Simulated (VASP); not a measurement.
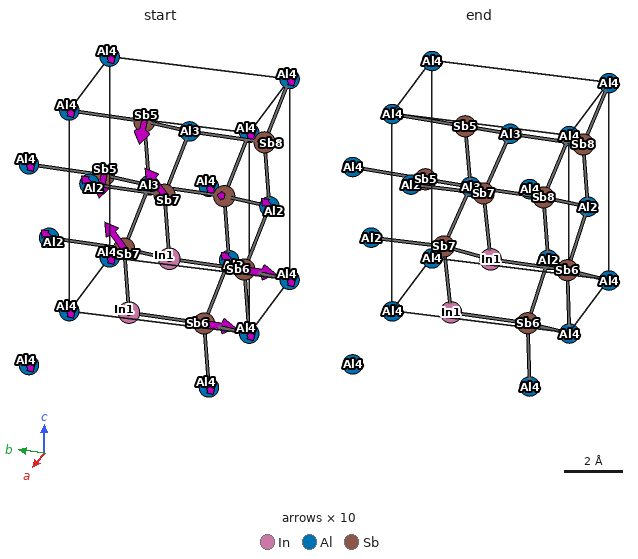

The structure of crystalline Al$_{3}$InSb$_{4}$ (a generated structure, set up in Cm) before (left) and after (right) a relaxation, at one scale. The purple arrows give the displacements (the part carried along by the change of the cell is left out), 10 times their true length.

The picture is a ball-and-stick view of the cell of the calculation, repeated 2 × 1 × 1 with one cell outlined, seen from a free direction.

The run lets cell and atoms move.

Theory: Kohn-Sham DFT of a periodic cell, PBEsol, VASP PAW PBE potentials, recommended in VASP 6.6.1.

Input
```
SYSTEM = Al3InSb4
  PREC = Accurate
  ENCUT = 200
  EDIFF = 1E-6
  ISMEAR = 0
  SIGMA = 0.02
  LREAL = .FALSE.
  LASPH = .TRUE.
  NELM = 80
  ALGO = Normal
  ISIF = 3
  LWAVE = .FALSE.
  LCHARG = .FALSE.
  GGA = PS
  IBRION = 2
  NSW = 60
  EDIFFG = -0.01
  KPAR = 2
```

Command:
```bash
cat potpaw_PBE.64/In_d/POTCAR potpaw_PBE.64/Al/POTCAR potpaw_PBE.64/Sb/POTCAR > POTCAR
mpirun -np 2 vasp_std > vasp.out
```

Q: Summarise the run.

A: The energy falls by 0.274 eV per cell of the calculation in 16 geometry steps. Largest force component: 1 eV/Å at the start, 0.005 eV/Å at the end. The pressure goes from −2.99 to −0.03 GPa. The largest moves relative to the cell, 0.12 Å, are those of Sb6 and Sb7. Sb7 goes along [1 2 3]. Largest moves by element: Sb 0.12 Å, Al 0.04 Å, In 0.01 Å. The volume changes by −4.9 %, with a 4.453 → 4.381 Å (−1.6 %), b 7.712 → 7.585 Å (−1.7 %), c 7.712 → 7.584 Å (−1.7 %). Near-neighbour distances that change, for instance: Al3–Sb7 2.727 → 2.626 Å, Al2–Sb7 2.727 → 2.640 Å, Al3–Sb8 2.727 → 2.650 Å, Al2–Sb6 2.727 → 2.662 Å. Among the angles between lasting bonds that change: Sb7–In1–Sb7 109.5° → 105.0°, In1–Sb7–In1 109.5° → 105.0°, Al2–Sb7–Al3 109.5° → 113.1°. The space group stays Cm (No. 8).

Time and hardware: the PBEsol cell relaxation behind this (8 atoms in its input) took 4.2 min on 2 MPI ranks of AMD EPYC 9R45 (Zen 5). The host was shared, so the time is rough.

A closer look at the VASP input:

A setting needs another look in the VASP run above. ENCUT = 200 eV lies below the default cutoff (ENMAX) of the In_d potential. An incomplete basis shows most in the stress, where it acts as a false pressure (Pulay stress), and so also in a relaxed cell. The usual choice for stresses is about 1.3 times the largest ENMAX.

So the calculation was run again with this line in the INCAR, all else as before:

```
ENCUT = 320
```

|  | first run | second run |
| --- | --- | --- |
| relaxed volume per atom (Å³) | 29.70 | 30.51 |
| relaxed length of the first cell vector (Å) | 4.381 | 4.420 |
| relaxed length of the second cell vector (Å) | 7.585 | 7.654 |
| relaxed length of the third cell vector (Å) | 7.584 | 7.653 |

With the change the relaxed volume per atom grows by 0.81 Å³ (2.7 %). As far as this setting goes, the second run's values are the better ones. The other settings and the input cell are as before, and weren't tested.

Both runs used VASP 6.6.1, the later one in a build with local bug fixes that don't change this comparison. The second took 17 min on one core of an Intel Xeon 6975P-C, on a shared host.
